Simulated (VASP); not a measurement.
## CdS (Hawleyite): optical spectrum

What does the band structure of CdS (Hawleyite) give for its optical response? The cell is of the zinc-blende type, one of the forms listed for this formula. The start is a cell from a database of measured crystal structures.

Method: PBE; plane waves and PAW (Cd, S), in the first sound run; inputs show where later runs differ, in VASP 6.6.1.

### Step 1. The structure

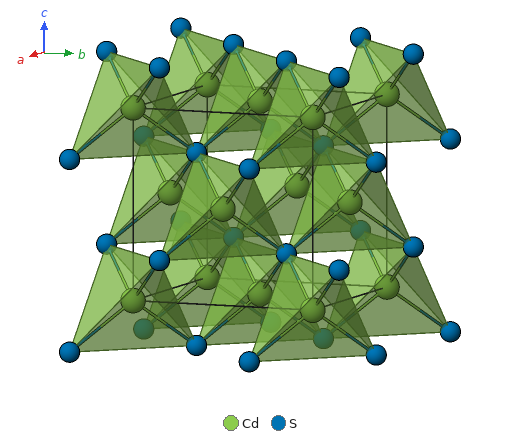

The starting structure, seen slightly off an axis (cadmium green, sulfur blue). This picture shows the conventional cell, with its axes. Some periodic images of atoms are drawn too.

Structure file:

```cif
data_structure
_symmetry_space_group_name_H-M 'P 1'
_symmetry_Int_Tables_number 1
_cell_length_a 4.1246
_cell_length_b 4.1246
_cell_length_c 4.1246
_cell_angle_alpha 60.000
_cell_angle_beta 60.000
_cell_angle_gamma 60.000
_cell_volume 49.62
loop_
_atom_site_label
_atom_site_type_symbol
_atom_site_fract_x
_atom_site_fract_y
_atom_site_fract_z
_atom_site_occupancy
Cd1 Cd 0.00000 0.00000 0.00000 1
S2 S 0.75000 0.75000 0.75000 1
```

### Step 2. Ground state

The ground state comes first.

INCAR reads:

```
SYSTEM = CdS
PREC = Accurate
ENCUT = 400
EDIFF = 1E-07
NELM = 100
ISMEAR = 0
SIGMA = 0.05
LREAL = .FALSE.
ALGO = Normal
GGA = PE
NBANDS = 15
LORBIT = 11
LWAVE = .FALSE.
LCHARG = .FALSE.
KPAR = 4
```

POSCAR reads:

```
CdS
1.0
    0.0000000000      2.9165000000      2.9165000000
    2.9165000000      0.0000000000      2.9165000000
    2.9165000000      2.9165000000      0.0000000000
Cd S
1 1
Direct
    0.0000000000      0.0000000000      0.0000000000
    0.7500000000      0.7500000000      0.7500000000
```

KPOINTS reads:

```
Automatic mesh
0
Gamma
7 7 7
0 0 0
```

The projector-augmented-wave data sets are Cd and S (PBE family, release 64).

Started as:

```bash
$ mpirun -np 4 vasp_std
```

Planned after this: spectrum; static response with local fields; spectrum at r2SCAN; spectrum at LDA. Settings of the main run: PAW datasets (Cd, S), PAW release PBE 64, 10×10×10 k-mesh, ENCUT 400 eV, ISMEAR 0, SIGMA 0.05 eV.

What does the calculation give for the results at each level?

Local fields, and the bands above those summed, take the mean static value from 6.52 to 6.26. Excitons and quasiparticle shifts are absent, so the onset can't be set against measurement and its shape can differ. Spin-orbit coupling is left out; with Cd in the cell it can split or shift band edges, by an amount that depends on which atoms form them and isn't tested here.

- PBE, independent particles: eps xx at zero frequency 6.52, centre of weight of eps2 xx, over the range kept, at 7.95 eV, mesh 10×10×10
- r2SCAN, independent particles: eps xx at zero frequency 5.60, centre of weight of eps2 xx, over the range kept, at 8.54 eV, mesh 10×10×10
- LDA, independent particles: eps xx at zero frequency 7.39, centre of weight of eps2 xx, over the range kept, at 7.67 eV, mesh 10×10×10 (not shown to be converged at so small a direct gap)
- PBE, with local fields: eps 6.26, 6.26, 6.26

Wall times in the study that this comes from, which may hold more runs than are used here (VASP, CdS, 2 atoms, cutoff 400 eV), all on 4 MPI ranks of Intel Xeon Platinum 8259CL at 2.50GHz (Skylake/Cascade Lake), shared host:

| run | level | k-mesh | wall time |
| --- | --- | --- | --- |
| SCF | PBE | 7×7×7 | 4.6 s |
| SCF and optical response | PBE | 10×10×10 | 14 s |
| dielectric response | PBE | 10×10×10 | 1.9 min |
| SCF and optical response | r2SCAN | 10×10×10 | 53 s |
| SCF and optical response | LDA | 10×10×10 | 13 s |

### Rerun: too coarse a k mesh for the dielectric tensor

The dielectric tensor of the dielectric run of CdS at PBE comes from a 10×10×10 mesh. It converges far more slowly with the k mesh than the energy does, because the transitions with the least energy weigh most and often lie in a small part of the zone. VASP doesn't warn of that, so only denser meshes can show it.

The rerun has a denser mesh.

KPOINTS:

```
Automatic mesh
0
Gamma
20 20 20
0 0 0
```

The runs of the test:

| run | k mesh | ε∞ xx | wall time |
| --- | --- | --- | --- |
| first run | 10×10×10 | 6.257 | 1.9 min |
| the same again | 10×10×10 | 6.257 | 93 s |
| test | 15×15×15 | 6.136 | 3.7 min |
| rerun | 20×20×20 | 6.123 | 8 min |

The last two rows agree within 0.014 in ε∞, so these results are converged in this setting to about that. The first run was on 4 MPI ranks of Intel Xeon Platinum 8259CL at 2.50GHz (Skylake/Cascade Lake), shared host. The new runs used another build of VASP 6.6.1, on 4 MPI ranks of AMD EPYC (Zen 4) in a virtual machine, shared host.

ε∞ xx goes from 6.257 to 6.123 (-2.1 %). These values supersede the first ones. Other numbers and conclusions above still rest on the first settings, and may be off too.

[Lines on the potential files, build, host, timing and source positions are cut from VASP's logs without a mark.]

[Logs are printed without paths, hosts, clocks, repeated set-up lines and the standing remarks that a program may print on its own settings, such as how far it seeks lower states.]

[Hosts, paths, dates, database ids (printed as entryN), source tags and the programs' standing remarks are cut or masked in the printed files.]
